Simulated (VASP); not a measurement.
Run report: ZnSe, workfunction calculation (part 2 of 2)

Continued. System: ZnSe (slab, 14 atoms in the cell). Method: Kohn-Sham DFT of a periodic cell, PBEsol, VASP PAW PBE potentials, recommended, no spin polarisation (VASP 6.6.1); cutoff 520 eV, 4×6×1 k-mesh, Gaussian smearing of 0.05 eV. The structure derives from an entry of the Crystallography Open Database.

Geometry of the input (Å; fractional positions):
```
5.6676  0.0000  0.0000
0.0000  4.0076  0.0000
0.0000  0.0000  17.0228
Zn 0.5000  0.5000  0.1469
Zn 0.0000  0.0000  0.2646
Zn 0.5000  0.5000  0.3823
Zn 0.0000  0.0000  0.5000
Zn 0.5000  0.5000  0.6177
Zn 0.0000  0.0000  0.7354
Zn 0.5000  0.5000  0.8531
Se 0.7500  0.0000  0.1469
Se 0.2500  0.5000  0.2646
Se 0.7500  0.0000  0.3823
Se 0.2500  0.5000  0.5000
Se 0.7500  0.0000  0.6177
Se 0.2500  0.5000  0.7354
Se 0.7500  0.0000  0.8531
```

**Parts of OUTCAR, continued**
```
 k-point     2 :       0.2500    0.0000    0.0000
  band No.  band energies     occupation
      1     -12.7843      2.00000
      2     -12.5856      2.00000
      3     -12.3480      2.00000
      4     -12.1079      2.00000
      5     -12.0874      2.00000
      6     -11.6020      2.00000
      7     -11.5951      2.00000
      8      -6.2758      2.00000
      9      -6.2538      2.00000
     10      -6.2515      2.00000
     11      -6.2412      2.00000
     12      -6.2221      2.00000
     13      -6.2210      2.00000
     14      -6.2146      2.00000
     15      -6.2081      2.00000
     16      -6.2053      2.00000
     17      -6.1951      2.00000
     18      -6.1811      2.00000
     19      -6.1725      2.00000
     20      -6.1602      2.00000
     21      -6.1312      2.00000
     22      -6.1109      2.00000
     23      -6.0887      2.00000
     24      -6.0682      2.00000
     25      -6.0403      2.00000
     26      -6.0400      2.00000
     27      -6.0000      2.00000
     28      -5.9695      2.00000
     29      -5.9594      2.00000
     30      -5.9590      2.00000
     31      -5.9193      2.00000
     32      -5.9170      2.00000
     33      -5.9115      2.00000
     34      -5.9040      2.00000
     35      -5.8724      2.00000
     36      -5.8686      2.00000
     37      -5.8437      2.00000
     38      -5.8337      2.00000
     39      -5.8297      2.00000
     40      -5.8190      2.00000
     41      -5.7483      2.00000
     42      -5.7408      2.00000
     43      -4.4441      2.00000
     44      -4.4354      2.00000
     45      -3.9556      2.00000
     46      -3.8618      2.00000
     47      -3.3052      2.00000
     48      -2.3637      2.00000
     49      -1.9485      2.00000
     50      -1.9262      2.00000
     51      -1.5729      2.00000
     52      -1.5482      2.00000
     53      -1.3472      2.00000
     54      -1.2529      2.00000
     55      -0.8763      2.00000
     56      -0.8642      2.00000
     57      -0.4376      2.00000
     58      -0.4365      2.00000
     59      -0.2016      2.00000
     60      -0.0827      2.00000
     61      -0.0508      2.00000
     62      -0.0355      2.00000
     63       0.1375      2.00000
     64       1.9515      0.00000
     65       2.3734      0.00000
     66       3.0506      0.00000
     67       3.3590      0.00000
     68       3.5977      0.00000
     69       3.7450      0.00000
     70       3.9778      0.00000
     71       4.1492      0.00000
     72       4.5153      0.00000
     73       4.6738      0.00000
     74       5.7057      0.00000
     75       6.1313      0.00000

 k-point     3 :       0.5000    0.0000    0.0000
  band No.  band energies     occupation
      1     -12.5162      2.00000
      2     -12.4210      2.00000
      3     -12.3923      2.00000
      4     -12.2957      2.00000
      5     -12.2403      2.00000
      6     -11.6492      2.00000
      7     -11.6362      2.00000
      8      -6.2842      2.00000
      9      -6.2481      2.00000
     10      -6.2213      2.00000
     11      -6.2189      2.00000
     12      -6.2058      2.00000
     13      -6.2025      2.00000
     14      -6.2002      2.00000
     15      -6.1972      2.00000
     16      -6.1954      2.00000
     17      -6.1950      2.00000
     18      -6.1809      2.00000
     19      -6.1723      2.00000
     20      -6.1635      2.00000
     21      -6.1626      2.00000
     22      -6.1265      2.00000
     23      -6.1211      2.00000
     24      -6.1077      2.00000
     25      -6.0559      2.00000
     26      -6.0356      2.00000
     27      -5.9897      2.00000
     28      -5.9721      2.00000
     29      -5.9594      2.00000
     30      -5.9587      2.00000
     31      -5.9245      2.00000
     32      -5.9137      2.00000
     33      -5.9083      2.00000
     34      -5.9056      2.00000
     35      -5.8899      2.00000
     36      -5.8623      2.00000
     37      -5.8431      2.00000
     38      -5.8366      2.00000
     39      -5.8331      2.00000
     40      -5.8291      2.00000
     41      -5.8278      2.00000
     42      -5.7657      2.00000
     43      -4.6909      2.00000
     44      -4.5510      2.00000
     45      -3.9211      2.00000
     46      -3.6940      2.00000
     47      -2.9652      2.00000
     48      -2.9446      2.00000
     49      -2.5672      2.00000
     50      -0.9727      2.00000
     51      -0.9585      2.00000
     52      -0.9461      2.00000
     53      -0.8972      2.00000
     54      -0.8680      2.00000
     55      -0.8118      2.00000
     56      -0.7299      2.00000
     57      -0.7015      2.00000
     58      -0.6838      2.00000
     59      -0.6706      2.00000
     60      -0.3062      2.00000
     61      -0.2811      2.00000
     62      -0.2171      2.00000
     63      -0.0580      2.00000
     64       2.0348      0.00000
     65       2.4772      0.00000
     66       3.1718      0.00000
     67       3.2004      0.00000
     68       3.6948      0.00000
     69       3.8616      0.00000
     70       4.1477      0.00000
     71       4.2191      0.00000
     72       4.5318      0.00000
     73       4.6369      0.00000
     74       5.0935      0.00000
     75       6.1338      0.00000

 k-point     4 :       0.0000    0.1667    0.0000
  band No.  band energies     occupation
      1     -12.7939      2.00000
      2     -12.5773      2.00000
      3     -12.3054      2.00000
      4     -12.0065      2.00000
      5     -11.9286      2.00000
      6     -11.5051      2.00000
      7     -11.4983      2.00000
      8      -6.2842      2.00000
      9      -6.2765      2.00000
     10      -6.2456      2.00000
     11      -6.2427      2.00000
     12      -6.2361      2.00000
     13      -6.2075      2.00000
     14      -6.2060      2.00000
     15      -6.1909      2.00000
     16      -6.1728      2.00000
     17      -6.1690      2.00000
     18      -6.1595      2.00000
     19      -6.1435      2.00000
     20      -6.1325      2.00000
     21      -6.1202      2.00000
     22      -6.1122      2.00000
     23      -6.0558      2.00000
     24      -6.0495      2.00000
     25      -6.0230      2.00000
     26      -6.0189      2.00000
     27      -5.9928      2.00000
     28      -5.9804      2.00000
     29      -5.9756      2.00000
     30      -5.9617      2.00000
     31      -5.9295      2.00000
     32      -5.9274      2.00000
     33      -5.9164      2.00000
     34      -5.8899      2.00000
     35      -5.8613      2.00000
     36      -5.8606      2.00000
     37      -5.8516      2.00000
     38      -5.8488      2.00000
     39      -5.8248      2.00000
     40      -5.7163      2.00000
     41      -5.6400      2.00000
     42      -5.6350      2.00000
     43      -4.4503      2.00000
     44      -4.3289      2.00000
     45      -4.0745      2.00000
     46      -3.6184      2.00000
     47      -2.8382      2.00000
     48      -2.5030      2.00000
     49      -2.4084      2.00000
     50      -2.3917      2.00000
     51      -2.0458      2.00000
     52      -1.9183      2.00000
     53      -1.8479      2.00000
     54      -1.6781      2.00000
     55      -1.5639      2.00000
     56      -1.2197      2.00000
     57      -1.0961      2.00000
     58      -0.8962      2.00000
     59      -0.7448      2.00000
     60      -0.5453      2.00000
     61      -0.3965      2.00000
     62      -0.0549      2.00000
     63       0.1625      2.00000
     64       1.8965      0.00000
     65       2.5775      0.00000
     66       3.5775      0.00000
     67       4.0578      0.00000
     68       4.4422      0.00000
     69       4.7689      0.00000
     70       4.8285      0.00000
     71       4.8423      0.00000
     72       5.0438      0.00000
     73       5.0560      0.00000
     74       5.3753      0.00000
     75       5.5768      0.00000

 k-point     5 :       0.2500    0.1667    0.0000
  band No.  band energies     occupation
      1     -12.6803      2.00000
      2     -12.4930      2.00000
      3     -12.2741      2.00000
      4     -12.0592      2.00000
      5     -12.0579      2.00000
      6     -11.5405      2.00000
      7     -11.5333      2.00000
      8      -6.2567      2.00000
      9      -6.2479      2.00000
     10      -6.2389      2.00000
     11      -6.2256      2.00000
     12      -6.2222      2.00000
     13      -6.2068      2.00000
     14      -6.2004      2.00000
     15      -6.1864      2.00000
     16      -6.1739      2.00000
     17      -6.1677      2.00000
     18      -6.1609      2.00000
     19      -6.1416      2.00000
     20      -6.1346      2.00000
     21      -6.1295      2.00000
     22      -6.1187      2.00000
     23      -6.0858      2.00000
     24      -6.0630      2.00000
     25      -6.0305      2.00000
     26      -6.0230      2.00000
     27      -5.9988      2.00000
     28      -5.9810      2.00000
     29      -5.9768      2.00000
     30      -5.9615      2.00000
     31      -5.9204      2.00000
     32      -5.9159      2.00000
     33      -5.9040      2.00000
     34      -5.8960      2.00000
     35      -5.8647      2.00000
     36      -5.8556      2.00000
     37      -5.8471      2.00000
     38      -5.8442      2.00000
     39      -5.8070      2.00000
     40      -5.7851      2.00000
     41      -5.7200      2.00000
     42      -5.7173      2.00000
     43      -4.3618      2.00000
     44      -4.3549      2.00000
     45      -4.0603      2.00000
     46      -3.8580      2.00000
     47      -3.3204      2.00000
     48      -2.5586      2.00000
     49      -2.2459      2.00000
     50      -2.1914      2.00000
     51      -2.1418      2.00000
     52      -1.9296      2.00000
     53      -1.5819      2.00000
     54      -1.4646      2.00000
     55      -1.3533      2.00000
     56      -1.0899      2.00000
     57      -1.0682      2.00000
     58      -0.9863      2.00000
     59      -0.7950      2.00000
     60      -0.4361      2.00000
     61      -0.3915      2.00000
     62       0.0195      2.00000
     63       0.1324      2.00000
     64       2.0786      0.00000
     65       2.6659      0.00000
     66       3.5676      0.00000
     67       4.0006      0.00000
     68       4.1288      0.00000
     69       4.4263      0.00000
     70       4.7412      0.00000
     71       4.9643      0.00000
     72       5.2962      0.00000
     73       5.3148      0.00000
     74       5.7851      0.00000
     75       6.1140      0.00000

 [... the levels of 6 k-points are left out ...]

 k-point    12 :       0.5000    0.5000    0.0000
  band No.  band energies     occupation
      1     -12.2149      2.00000
      2     -12.1323      2.00000
      3     -12.0874      2.00000
      4     -12.0172      2.00000
      5     -11.9513      2.00000
      6     -11.3402      2.00000
      7     -11.3302      2.00000
      8      -6.2263      2.00000
      9      -6.2194      2.00000
     10      -6.1977      2.00000
     11      -6.1825      2.00000
     12      -6.1693      2.00000
     13      -6.1618      2.00000
     14      -6.1564      2.00000
     15      -6.1518      2.00000
     16      -6.1329      2.00000
     17      -6.1255      2.00000
     18      -6.1055      2.00000
     19      -6.0842      2.00000
     20      -6.0769      2.00000
     21      -6.0679      2.00000
     22      -6.0290      2.00000
     23      -6.0277      2.00000
     24      -5.9790      2.00000
     25      -5.9648      2.00000
     26      -5.9384      2.00000
     27      -5.9312      2.00000
     28      -5.9256      2.00000
     29      -5.9226      2.00000
     30      -5.9172      2.00000
     31      -5.8971      2.00000
     32      -5.8823      2.00000
     33      -5.8680      2.00000
     34      -5.8289      2.00000
     35      -5.8288      2.00000
     36      -5.7603      2.00000
     37      -5.7445      2.00000
     38      -5.7094      2.00000
     39      -5.6890      2.00000
     40      -5.6575      2.00000
     41      -5.6210      2.00000
     42      -5.6177      2.00000
     43      -4.8845      2.00000
     44      -4.8637      2.00000
     45      -4.6082      2.00000
     46      -4.5865      2.00000
     47      -4.4137      2.00000
     48      -4.1123      2.00000
     49      -4.1070      2.00000
     50      -2.4513      2.00000
     51      -2.4146      2.00000
     52      -2.3202      2.00000
     53      -2.2362      2.00000
     54      -1.7384      2.00000
     55      -1.6998      2.00000
     56      -1.5719      2.00000
     57      -1.4030      2.00000
     58      -1.0672      2.00000
     59      -0.9274      2.00000
     60      -0.7917      2.00000
     61      -0.7503      2.00000
     62      -0.3521      2.00000
     63       0.0180      2.00000
     64       1.8780      0.00000
     65       2.5193      0.00000
     66       3.3841      0.00000
     67       3.8388      0.00000
     68       4.5261      0.00000
     69       5.1883      0.00000
     70       5.2155      0.00000
     71       5.5436      0.00000
     72       5.7160      0.00000
     73       5.7375      0.00000
     74       5.8737      0.00000
     75       5.9371      0.00000

------------------------ aborting loop because EDIFF is reached ----------------------------------------

  FORCE on cell =-STRESS in cart. coord.  units (eV):
  Direction    XX          YY          ZZ          XY          YZ          ZX
  --------------------------------------------------------------------------------------
  -------------------------------------------------------------------------------------
  Total       -4.3868529     -4.4783555     -1.6094434      0.0000000      0.0000000      0.0000000
  in kB      -18.1781381    -18.5573044     -6.6691739      0.0000000      0.0000000      0.0000000
  external PRESSURE =     -14.4682055 kB  Pullay stress =       0.0000000 kB

 VOLUME and BASIS-vectors are now :
 -----------------------------------------------------------------------------
  energy-cutoff  :      520.00
  volume of cell :      386.65
      direct lattice vectors                 reciprocal lattice vectors
     5.667600000  0.000000000  0.000000000     0.176441527  0.000000000  0.000000000
     0.000000000  4.007598393  0.000000000     0.000000000  0.249526001  0.000000000
     0.000000000  0.000000000 17.022795177     0.000000000  0.000000000  0.058744759

 POSITION                                       TOTAL-FORCE (eV/Angst)
 -----------------------------------------------------------------------------------
      2.83380      2.00380      2.50000         1.095397      0.000000      1.142830
      0.00000      0.00000      4.50380        -0.238176      0.000000      0.023233
      2.83380      2.00380      6.50760         0.166534     -0.000000      0.058079
      0.00000      0.00000      8.51140        -0.092004      0.000000      0.000000
      2.83380      2.00380     10.51520         0.166534      0.000000     -0.058079
      0.00000      0.00000     12.51900        -0.238176      0.000000     -0.023233
      2.83380      2.00380     14.52280         1.095397      0.000000     -1.142830
      4.25070      0.00000      2.50000        -0.553418      0.000000     -0.816678
      1.41690      2.00380      4.50380        -0.385993      0.000000     -0.326092
      4.25070      0.00000      6.50760        -0.021881      0.000000      0.095217
      1.41690      2.00380      8.51140        -0.032922      0.000000      0.000000
      4.25070      0.00000     10.51520        -0.021881      0.000000     -0.095217
      1.41690      2.00380     12.51900        -0.385993      0.000000      0.326092
      4.25070      0.00000     14.52280        -0.553418      0.000000      0.816678
 -----------------------------------------------------------------------------------
    total drift:                                0.000141     -0.000000      0.000000

  FREE ENERGIE OF THE ION-ELECTRON SYSTEM (eV)
  ---------------------------------------------------
  free  energy   TOTEN  =       -45.1415804696 eV

  energy  without entropy=      -45.1415804696  energy(sigma->0) =      -45.14158047
```

**CONTCAR**
```
ZnSe
   1.00000000000000
     5.6676000000000002    0.0000000000000000    0.0000000000000000
     0.0000000000000000    4.0075983930000003    0.0000000000000000
     0.0000000000000000    0.0000000000000000   17.0227951767000008
  Zn              Se
     7     7
Direct
     0.5000000000000000    0.5000000000000000    0.1468618975000027
     0.0000000000000000    0.0000000000000000    0.2645745981999994
     0.5000000000000000    0.5000000000000000    0.3822872990999997
     0.0000000000000000    0.0000000000000000    0.5000000000000000
     0.5000000000000000    0.5000000000000000    0.6177127009000003
     0.0000000000000000    0.0000000000000000    0.7354254018000006
     0.5000000000000000    0.5000000000000000    0.8531381024999973
     0.7500000000000000    0.0000000000000000    0.1468618975000027
     0.2500000000000000    0.5000000000000000    0.2645745981999994
     0.7500000000000000    0.0000000000000000    0.3822872990999997
     0.2500000000000000    0.5000000000000000    0.5000000000000000
     0.7500000000000000    0.0000000000000000    0.6177127009000003
     0.2500000000000000    0.5000000000000000    0.7354254018000006
     0.7500000000000000    0.0000000000000000    0.8531381024999973

  0.00000000E+00  0.00000000E+00  0.00000000E+00
  0.00000000E+00  0.00000000E+00  0.00000000E+00
  0.00000000E+00  0.00000000E+00  0.00000000E+00
  0.00000000E+00  0.00000000E+00  0.00000000E+00
  0.00000000E+00  0.00000000E+00  0.00000000E+00
  0.00000000E+00  0.00000000E+00  0.00000000E+00
  0.00000000E+00  0.00000000E+00  0.00000000E+00
  0.00000000E+00  0.00000000E+00  0.00000000E+00
  0.00000000E+00  0.00000000E+00  0.00000000E+00
  0.00000000E+00  0.00000000E+00  0.00000000E+00
  0.00000000E+00  0.00000000E+00  0.00000000E+00
  0.00000000E+00  0.00000000E+00  0.00000000E+00
  0.00000000E+00  0.00000000E+00  0.00000000E+00
  0.00000000E+00  0.00000000E+00  0.00000000E+00
```

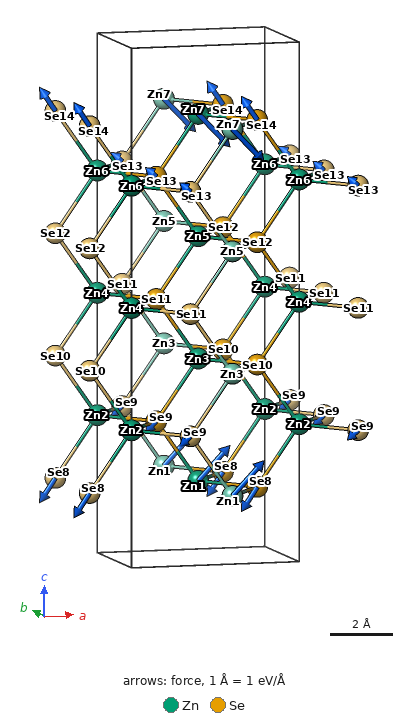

Forces on the atoms as blue arrows (ball-and-stick view of the cell of the calculation, seen slightly off an axis; neighbours outside the cell are drawn fainter; atoms are numbered from 1 in the order of the input); the smallest are left out. The largest act on Zn1, Zn7 (1.58 eV/Å); Se8, Se14 (0.99 eV/Å); Se9, Se13 (0.51 eV/Å). The geometry is not a stationary point of this energy.

**Results in brief**

```json
{"quantity": "outcome", "value": "converged"}
{"quantity": "electrons treated", "value": "126"}
{"quantity": "free energy", "value": "−45.1416 eV"}
{"quantity": "gap on the k-point mesh", "value": "0.90 eV"}
{"quantity": "largest force (length of the vector)", "value": "1.583 eV/Å"}
{"quantity": "wall time", "value": "2.6 min (CPU time 21 min)"}
{"quantity": "peak memory", "value": "0.5 GiB"}
```

Hardware: 8 MPI ranks of AMD EPYC 7R43 (Zen 3). The host was shared with other jobs.

A second look at the settings:

There is a warning in the output of the VASP run above:

```
The minimum charge density times volume of the cell along the axis
of the dipole correction is larger 1E-1, which could mean that your
workfunction is not accurate as there is no field free region in
your cell. Please consider either increasing the size of your cell
along the dipole correction (vacuum dimension) or perhaps
increasing the precision of your calculation.
```

The vacuum is too thin. The density hasn't died away where the dipole correction puts its step in the potential, so the correction isn't reliable.

The run was repeated with 8 Å more vacuum around the slab, and nothing else changed.

The warning no longer appears.

|  | first run | second run |
| --- | --- | --- |
| gap on the k mesh (eV) | 0.90 | 1.03 |
| energy per atom, σ → 0 (eV) | -3.2244 | -3.2267 |
| largest force on an atom (eV/Å) | 1.583 | 1.558 |

With the change the gap rises by 0.13 eV and the energy per atom falls by 0.0023 eV. As far as this setting goes, the second run's values are the better ones. The other settings are as before, and weren't tested. A separate warning, that VASP found no points to average the vacuum level over, does appear in the second run's output, so the level should be checked against the potential.

Both runs used VASP 6.6.1, the later one in a build with local bug fixes that don't change this comparison. The second took 12 min on one core of an Intel Xeon 6975P-C, on a shared host.

The calculation was started with:

```sh
cat potpaw_PBE.64/Zn/POTCAR potpaw_PBE.64/Se/POTCAR > POTCAR
mpirun -np 8 vasp_std > vasp.out
```
